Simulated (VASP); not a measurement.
**Geometry relaxation of SiB (part 4 of 5)**

The same run, continued: SiB (P1, 8 atoms in the cell); Kohn-Sham DFT of a periodic cell, PBE, VASP PAW PBE potentials, recommended, no spin polarisation (VASP 6.6.1); cutoff 520 eV, 8×8×4 k-mesh, Gaussian smearing of 0.15 eV. The structure was built on a prototype by a generator; it need not be a known phase.

Geometry of the input (Å; fractional positions):
```
6.4459  0.0474  -0.0867
-1.5910  2.7515  0.0072
-0.0796  -0.0308  5.7881
Si 0.3313  0.3265  0.5194
Si 0.8271  0.3111  0.5228
Si 0.1578  0.6757  0.0197
Si 0.6597  0.7035  0.0248
B  0.3370  0.3452  0.8680
B  0.8448  0.3581  0.8679
B  0.1608  0.6860  0.3585
B  0.6834  0.6717  0.3537
```

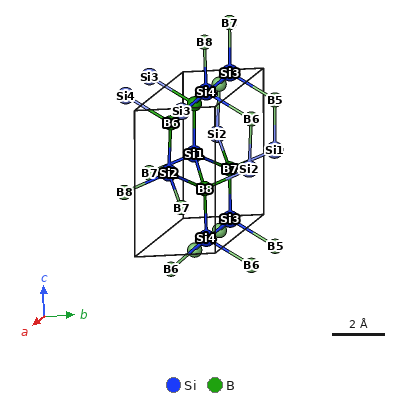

**Figure 1.** The geometry at step 5, counting from 0 (ball-and-stick view of the cell of the calculation, seen slightly off an axis; neighbours outside the cell are drawn fainter; atoms are numbered from 1 in the order of the input).

Parts of OUTCAR, continued:
```
  FORCE on cell =-STRESS in cart. coord.  units (eV):
  Direction    XX          YY          ZZ          XY          YZ          ZX
  --------------------------------------------------------------------------------------
  -------------------------------------------------------------------------------------
  Total       -1.5911409      0.0597783     -1.9661048     -0.0590314     -0.3031025      0.2276765
  in kB      -24.5186847      0.9211539    -30.2966915     -0.9096448     -4.6706577      3.5083809
  external PRESSURE =     -17.9647408 kB  Pullay stress =       0.0000000 kB

 VOLUME and BASIS-vectors are now :
 -----------------------------------------------------------------------------
  energy-cutoff  :      520.00
  volume of cell :      103.97
      direct lattice vectors                 reciprocal lattice vectors
     6.385323996  0.088060377  0.005262649     0.155398307  0.087815020 -0.000297289
    -1.558615389  2.758158769  0.005295426    -0.004960824  0.359758854 -0.000765838
     0.004127762  0.012527196  5.858020015    -0.000135120 -0.000404098  0.170707102

 POSITION                                       TOTAL-FORCE (eV/Angst)
 -----------------------------------------------------------------------------------
      1.61541      0.96814      3.05558         0.127886      0.130398      0.026986
      4.80750      0.95987      3.07273         0.217351      0.113488      0.070234
     -0.00866      1.89413      0.12095        -0.107976      0.001492      0.040656
      3.13817      1.98783      0.11097         0.335478     -0.371739      0.478873
      1.60620      0.99396      5.06987         0.025959     -0.019424     -0.263999
      4.79554      1.05351      5.06363        -0.006604      0.092713     -0.066567
     -0.03253      1.88405      2.12247         0.185830     -0.001717      0.040668
      3.29104      1.90206      2.13340        -0.777924      0.054789     -0.326852
 -----------------------------------------------------------------------------------
    total drift:                                0.009206     -0.037454      0.059651

  FREE ENERGIE OF THE ION-ELECTRON SYSTEM (eV)
  ---------------------------------------------------
  free  energy   TOTEN  =       -45.3696391651 eV

  energy  without entropy=      -45.3339040995  energy(sigma->0) =      -45.35177163

[... ionic steps 4 to 49 ...]

--------------------------------------- Ionic step       50  -------------------------------------------

 number of electron      28.0000000 magnetization

------------------------ aborting loop because EDIFF is reached ----------------------------------------

  FORCE on cell =-STRESS in cart. coord.  units (eV):
  Direction    XX          YY          ZZ          XY          YZ          ZX
  --------------------------------------------------------------------------------------
  -------------------------------------------------------------------------------------
  Total        0.0178656     -0.1087642      0.0315586     -0.0575377      0.0180422     -0.0641461
  in kB        0.3035208     -1.8478125      0.5361541     -0.9775173      0.3065210     -1.0897887
  external PRESSURE =      -0.3360459 kB  Pullay stress =       0.0000000 kB

 VOLUME and BASIS-vectors are now :
 -----------------------------------------------------------------------------
  energy-cutoff  :      520.00
  volume of cell :       94.31
      direct lattice vectors                 reciprocal lattice vectors
     5.124328826 -0.014548940  0.012391609     0.195380011  0.082130894  0.000282088
    -1.335398720  3.176769125 -0.002383566     0.000894603  0.315161351  0.000082651
    -0.007743942 -0.001499078  5.800071401    -0.000417054 -0.000045952  0.172411102

 POSITION                                       TOTAL-FORCE (eV/Angst)
 -----------------------------------------------------------------------------------
      1.29263      0.82169      3.11723         0.008403      0.029331     -0.018478
      3.81294      1.03936      2.91909        -0.017484     -0.012052     -0.020398
     -0.09377      2.40762      0.21508        -0.000852     -0.004817     -0.002332
      2.51190      2.17750      0.01603         0.009323     -0.006752     -0.030053
      0.92623      0.95024      5.06095         0.013222     -0.032617      0.052198
      4.09270      0.86338      4.97815        -0.020583     -0.008414      0.010752
      0.26600      2.27885      2.16265        -0.000131      0.021233     -0.018210
      2.22586      2.35167      2.07279         0.008101      0.014088      0.026520
 -----------------------------------------------------------------------------------
    total drift:                                0.005531     -0.011186     -0.003491

  FREE ENERGIE OF THE ION-ELECTRON SYSTEM (eV)
  ---------------------------------------------------
  free  energy   TOTEN  =       -46.5403383339 eV

  energy  without entropy=      -46.5326809765  energy(sigma->0) =      -46.53650966

--------------------------------------- Ionic step       51  -------------------------------------------

 number of electron      28.0000000 magnetization

------------------------ aborting loop because EDIFF is reached ----------------------------------------

  FORCE on cell =-STRESS in cart. coord.  units (eV):
  Direction    XX          YY          ZZ          XY          YZ          ZX
  --------------------------------------------------------------------------------------
  -------------------------------------------------------------------------------------
  Total        0.0117503     -0.1089179      0.0212189     -0.0540761      0.0161618     -0.0622638
  in kB        0.1996207     -1.8503654      0.3604798     -0.9186787      0.2745671     -1.0577771
  external PRESSURE =      -0.4300883 kB  Pullay stress =       0.0000000 kB

 VOLUME and BASIS-vectors are now :
 -----------------------------------------------------------------------------
  energy-cutoff  :      520.00
  volume of cell :       94.31
      direct lattice vectors                 reciprocal lattice vectors
     5.124634028 -0.014611910  0.012379314     0.195369403  0.082137963  0.000282792
    -1.335517735  3.176606395 -0.002389167     0.000898471  0.315179156  0.000083527
    -0.007758739 -0.001515037  5.800234062    -0.000416603 -0.000045480  0.172406266

 POSITION                                       TOTAL-FORCE (eV/Angst)
 -----------------------------------------------------------------------------------
      1.29259      0.82139      3.11711         0.010237      0.031075     -0.014139
      3.81294      1.03917      2.91935        -0.015909     -0.011639     -0.022291
     -0.09381      2.40786      0.21491         0.000774     -0.009629      0.001392
      2.51221      2.17743      0.01592         0.006935     -0.007521     -0.027802
      0.92624      0.95026      5.06111         0.012653     -0.029648      0.048706
      4.09286      0.86347      4.97838        -0.020697     -0.009937      0.010228
      0.26590      2.27841      2.16265         0.000026      0.023036     -0.020303
      2.22626      2.35134      2.07306         0.005982      0.014264      0.024208
 -----------------------------------------------------------------------------------
    total drift:                                0.008165     -0.011167     -0.000899

  FREE ENERGIE OF THE ION-ELECTRON SYSTEM (eV)
  ---------------------------------------------------
  free  energy   TOTEN  =       -46.5403431909 eV

  energy  without entropy=      -46.5326837565  energy(sigma->0) =      -46.53651347

--------------------------------------- Ionic step       52  -------------------------------------------

 number of electron      28.0000001 magnetization

 Free energy of the ion-electron system (eV)
  ---------------------------------------------------
  ext. energy  EPLUGINS =         0.00000000
  ---------------------------------------------------
  free energy    TOTEN  =       -46.54072433 eV

  energy without entropy =      -46.53309879  energy(sigma->0) =      -46.53691156

 E-fermi :   7.3276     XC(G=0): -10.8334

 val. band max:        7.3255224589   @ k =   0.3750   0.2500   0.0000
 cond. band min:       7.3319711578   @ k =   0.5000   0.3750   0.2500
 fundamental gap:      0.0064486989
 Fermi energy:         7.3275634663

 k-point     1 :       0.0000    0.0000    0.0000
  band No.  band energies     occupation
      1      -6.5201      2.00000
      2      -3.7692      2.00000
      3      -1.4377      2.00000
      4      -0.6773      2.00000
      5      -0.0966      2.00000
      6       2.0667      2.00000
      7       2.1192      2.00000
      8       3.5418      2.00000
      9       3.7225      2.00000
     10       4.7776      2.00000
     11       5.7268      2.00000
     12       5.8906      2.00000
     13       6.4845      2.00000
     14       6.5732      2.00000
     15       9.0682      0.00000
     16       9.3303      0.00000
     17       9.8182      0.00000
     18      10.2280      0.00000
     19      11.5237      0.00000

 k-point     2 :       0.1250   -0.0000   -0.0000
  band No.  band energies     occupation
      1      -6.4307      2.00000
      2      -3.7066      2.00000
      3      -1.8881      2.00000
      4      -1.1327      2.00000
      5       0.8214      2.00000
      6       1.0528      2.00000
      7       2.7814      2.00000
      8       3.4576      2.00000
      9       4.1184      2.00000
     10       4.9438      2.00000
     11       5.4965      2.00000
     12       6.2029      2.00000
     13       6.4838      2.00000
     14       6.6818      2.00000
     15       9.0816      0.00000
     16       9.4082      0.00000
     17       9.9829      0.00000
     18      10.3212      0.00000
     19      11.4696      0.00000

 k-point     3 :       0.2500   -0.0000   -0.0000
  band No.  band energies     occupation
      1      -6.1668      2.00000
      2      -3.6449      2.00000
      3      -2.7628      2.00000
      4      -0.9549      2.00000
      5      -0.2848      2.00000
      6       1.7640      2.00000
      7       2.7211      2.00000
      8       4.0523      2.00000
      9       4.7979      2.00000
     10       5.0162      2.00000
     11       5.8031      2.00000
     12       6.4037      2.00000
     13       6.5176      2.00000
     14       6.9551      1.99955
     15       9.0571      0.00000
     16       9.8334      0.00000
     17      10.1964      0.00000
     18      10.3957      0.00000
     19      11.5122      0.00000

 k-point     4 :       0.3750    0.0000    0.0000
  band No.  band energies     occupation
      1      -5.7529      2.00000
      2      -4.1644      2.00000
      3      -2.7725      2.00000
      4      -1.2110      2.00000
      5      -0.6134      2.00000
      6       1.0513      2.00000
      7       3.8965      2.00000
      8       4.2129      2.00000
      9       4.8096      2.00000
     10       6.0460      2.00000
     11       6.2022      2.00000
     12       6.5187      2.00000
     13       6.6088      2.00000
     14       7.2267      1.65842
     15       8.9938      0.00000
     16       9.2633      0.00000
     17      10.3812      0.00000
     18      10.6424      0.00000
     19      11.7197      0.00000

 k-point     5 :       0.5000   -0.0000   -0.0000
  band No.  band energies     occupation
      1      -5.4099      2.00000
      2      -4.6375      2.00000
      3      -2.4823      2.00000
      4      -1.7208      2.00000
      5      -0.3675      2.00000
      6       0.6636      2.00000
      7       3.9131      2.00000
      8       4.4605      2.00000
      9       5.4565      2.00000
     10       6.1204      2.00000
     11       6.4215      2.00000
     12       6.5292      2.00000
     13       6.9189      1.99988
     14       7.3380      0.92198
     15       8.1244      0.00000
     16       9.8472      0.00000
     17       9.8554      0.00000
     18      11.1136      0.00000
     19      11.3256      0.00000

 [... the levels of 18 k-points are left out ...]

 k-point    24 :       0.2500    0.3750   -0.0000
  band No.  band energies     occupation
      1      -4.1166      2.00000
      2      -3.0807      2.00000
      3      -2.1451      2.00000
      4      -1.2556      2.00000
      5      -0.1252      2.00000
      6       0.7748      2.00000
      7       1.4333      2.00000
      8       2.1494      2.00000
      9       2.6844      2.00000
     10       3.3290      2.00000
     11       4.7762      2.00000
     12       4.9758      2.00000
     13       6.4516      2.00000
     14       6.7245      2.00000
     15       8.8758      0.00000
     16       9.3365      0.00000
     17      10.5946      0.00000
     18      10.8485      0.00000
     19      11.3602      0.00000

 [... further k-points ...]

------------------------ aborting loop because EDIFF is reached ----------------------------------------

  FORCE on cell =-STRESS in cart. coord.  units (eV):
  Direction    XX          YY          ZZ          XY          YZ          ZX
  --------------------------------------------------------------------------------------
  -------------------------------------------------------------------------------------
  Total        0.0574257      0.0323603      0.0057134     -0.0195570     -0.0025280     -0.0228838
  in kB        0.9762694      0.5501444      0.0971308     -0.3324797     -0.0429767     -0.3890381
  external PRESSURE =       0.5411815 kB  Pullay stress =       0.0000000 kB

 VOLUME and BASIS-vectors are now :
 -----------------------------------------------------------------------------
  energy-cutoff  :      520.00
  volume of cell :       94.24
      direct lattice vectors                 reciprocal lattice vectors
     5.123289661 -0.016146509  0.010250758     0.195445543  0.082231661  0.000353416
    -1.336122660  3.175659110 -0.001429979     0.000993651  0.315313347  0.000043743
    -0.010163095 -0.000772617  5.800147314    -0.000345171 -0.000067592  0.172408800

 POSITION                                       TOTAL-FORCE (eV/Angst)
 -----------------------------------------------------------------------------------
      1.29186      0.82407      3.11700        -0.010651      0.013452      0.023201
      3.81073      1.03772      2.91557        -0.008366      0.011506      0.000213
     -0.09453      2.40420      0.21632        -0.001226     -0.001875     -0.019222
      2.51022      2.17482      0.01417         0.013384     -0.013885     -0.015302
      0.92441      0.94800      5.06335         0.003906     -0.019941      0.005934
      4.08868      0.86080      4.97668        -0.016209     -0.001703     -0.007742
      0.26476      2.28067      2.16201        -0.002779      0.005840      0.016059
      2.22273      2.35168      2.07247         0.021942      0.006606     -0.003143
 -----------------------------------------------------------------------------------
    total drift:                                0.009365     -0.009612     -0.006916

  FREE ENERGIE OF THE ION-ELECTRON SYSTEM (eV)
  ---------------------------------------------------
  free  energy   TOTEN  =       -46.5407243348 eV

  energy  without entropy=      -46.5330987878  energy(sigma->0) =      -46.53691156

 reached required accuracy - stopping structural energy minimisation
```

CONTCAR:
```
SiB
   1.00000000000000
     5.1232896606468401   -0.0161465085034300    0.0102507579406771
    -1.3361226602863279    3.1756591096018276   -0.0014299794316843
    -0.0101630952761339   -0.0007726172522836    5.8001473138091901
  Si              B
     4     4
Direct
     0.3213541177544919    0.2612589909426185    0.5368963333457745
     0.8311527218885250    0.3311195924820343    0.5012842872762968
     0.1793018289570295    0.7579924947986155    0.0371659101264918
     0.6694547164331510    0.6882443662524380    0.0014292635480836
     0.2604165693855962    0.3000576606769793    0.8725825944369098
     0.8716576972762619    0.2757009422224205    0.8565545576958379
     0.2400535895107926    0.7194838340017825    0.3725036040366913
     0.6285371687941572    0.7438145986231075    0.3563858695339059

  0.00000000E+00  0.00000000E+00  0.00000000E+00
  0.00000000E+00  0.00000000E+00  0.00000000E+00
  0.00000000E+00  0.00000000E+00  0.00000000E+00
  0.00000000E+00  0.00000000E+00  0.00000000E+00
  0.00000000E+00  0.00000000E+00  0.00000000E+00
  0.00000000E+00  0.00000000E+00  0.00000000E+00
  0.00000000E+00  0.00000000E+00  0.00000000E+00
  0.00000000E+00  0.00000000E+00  0.00000000E+00
```

Trajectory as extended XYZ (Å, eV, eV/Å), 23 of the 52 frames kept, from step=0 to step=51:
```
8
Lattice="6.4459 0.0474 -0.0867 -1.5910 2.7515 0.0072 -0.0796 -0.0308 5.7881" Properties=species:S:1:pos:R:3:forces:R:3 step=0 energy=-45.13164
Si    1.5746    0.8980    2.9799    0.1518   0.7440   0.2113
Si    4.7948    0.8791    2.9563    0.2063   0.5211   0.0947
Si   -0.0592    1.8660    0.1053    0.8668   0.3740   0.0059
Si    3.1311    1.9662    0.0914    0.5444  -0.2529  -0.9675
B     1.5540    0.9389    4.9975   -0.2594   0.0387  -0.4280
B     4.8068    0.9987    4.9531   -1.0408  -0.4423  -0.6080
B    -0.0834    1.8840    2.0659    0.1980  -0.6246   0.4199
B     3.3084    1.8695    1.9928   -0.6670  -0.3580   1.2718
8
Lattice="6.3853 0.0881 0.0053 -1.5586 2.7582 0.0053 0.0041 0.0125 5.8580" Properties=species:S:1:pos:R:3:forces:R:3 step=2 energy=-45.36964
Si    1.6154    0.9681    3.0556    0.1279   0.1304   0.0270
Si    4.8075    0.9599    3.0727    0.2174   0.1135   0.0702
Si   -0.0087    1.8941    0.1210   -0.1080   0.0015   0.0407
Si    3.1382    1.9878    0.1110    0.3355  -0.3717   0.4789
B     1.6062    0.9940    5.0699    0.0260  -0.0194  -0.2640
B     4.7955    1.0535    5.0636   -0.0066   0.0927  -0.0666
B    -0.0325    1.8841    2.1225    0.1858  -0.0017   0.0407
B     3.2910    1.9021    2.1334   -0.7779   0.0548  -0.3269
8
Lattice="6.2884 0.0931 0.0189 -1.5329 2.7634 -0.0038 0.0166 0.0006 5.8318" Properties=species:S:1:pos:R:3:forces:R:3 step=5 energy=-45.44388
Si    1.6077    0.9755    3.0385   -0.0535  -0.1457   0.0917
Si    4.7572    0.9728    3.0608   -0.0556   0.0724   0.0466
Si   -0.0116    1.9050    0.1187   -0.0269   0.0720   0.1342
Si    3.1225    1.9654    0.1357    0.0109   0.0125   0.0070
B     1.5975    0.9822    5.0322    0.0648  -0.0844  -0.0587
B     4.7287    1.0445    5.0502    0.0927  -0.2208  -0.1037
B    -0.0063    1.8856    2.1179    0.0582   0.1399  -0.1327
B     3.1781    1.9116    2.1205   -0.0907   0.1542   0.0157
8
Lattice="6.2784 0.0998 -0.0024 -1.5276 2.7703 -0.0019 -0.0032 -0.0063 5.8380" Properties=species:S:1:pos:R:3:forces:R:3 step=7 energy=-45.45586
Si    1.5946    0.9676    3.0370   -0.0436  -0.0734   0.0535
Si    4.7396    0.9839    3.0448   -0.0129   0.1225   0.0061
Si   -0.0150    1.9171    0.1249    0.0460   0.0301  -0.0553
Si    3.1265    1.9690    0.1290    0.0064   0.0257  -0.1196
B     1.5852    0.9737    5.0260   -0.0165  -0.0531   0.0583
B     4.7117    1.0310    5.0360    0.0571  -0.1540  -0.0642
B    -0.0029    1.9001    2.1121   -0.0598   0.0148   0.0324
B     3.1459    1.9311    2.1088    0.0233   0.0873   0.0889
```

(Continued in part 5 of 5.)

Cost: the PBE cell relaxation behind this (8 atoms in its input) took 18 min of wall time on 4 MPI ranks of Intel Xeon Platinum 8375C (Ice Lake). Command: `mpirun -np 4 vasp_std > vasp.out`. The host was shared, so the time is rough.

Follow-up:

There is a warning in the output of the VASP run above:

```
You have a (more or less) 'small supercell' and for smaller cells
it is recommended to use the reciprocal-space projection scheme!
The real-space optimization is not efficient for small cells and it
is also less accurate ...
Therefore, set LREAL=.FALSE. in the INCAR file.
```

LREAL = Auto evaluates the projectors on a real-space grid. That approximation is meant to save time in large cells, and LREAL = .FALSE. avoids its error.

The run was repeated with this line in the INCAR, all else as before:

```
LREAL = .FALSE.
```

The warning no longer appears.

|  | first run | second run |
| --- | --- | --- |
| energy per atom, σ → 0 (eV) | -5.8171 | -5.8169 |
| relaxed volume per atom (Å³) | 11.78 | 11.79 |

Here the values hardly move, which could only be known by checking.

Both runs used VASP 6.6.1, the later one in a build with local bug fixes. The second took 61 min on one core of an Intel Xeon Platinum 8375C, on a shared host.
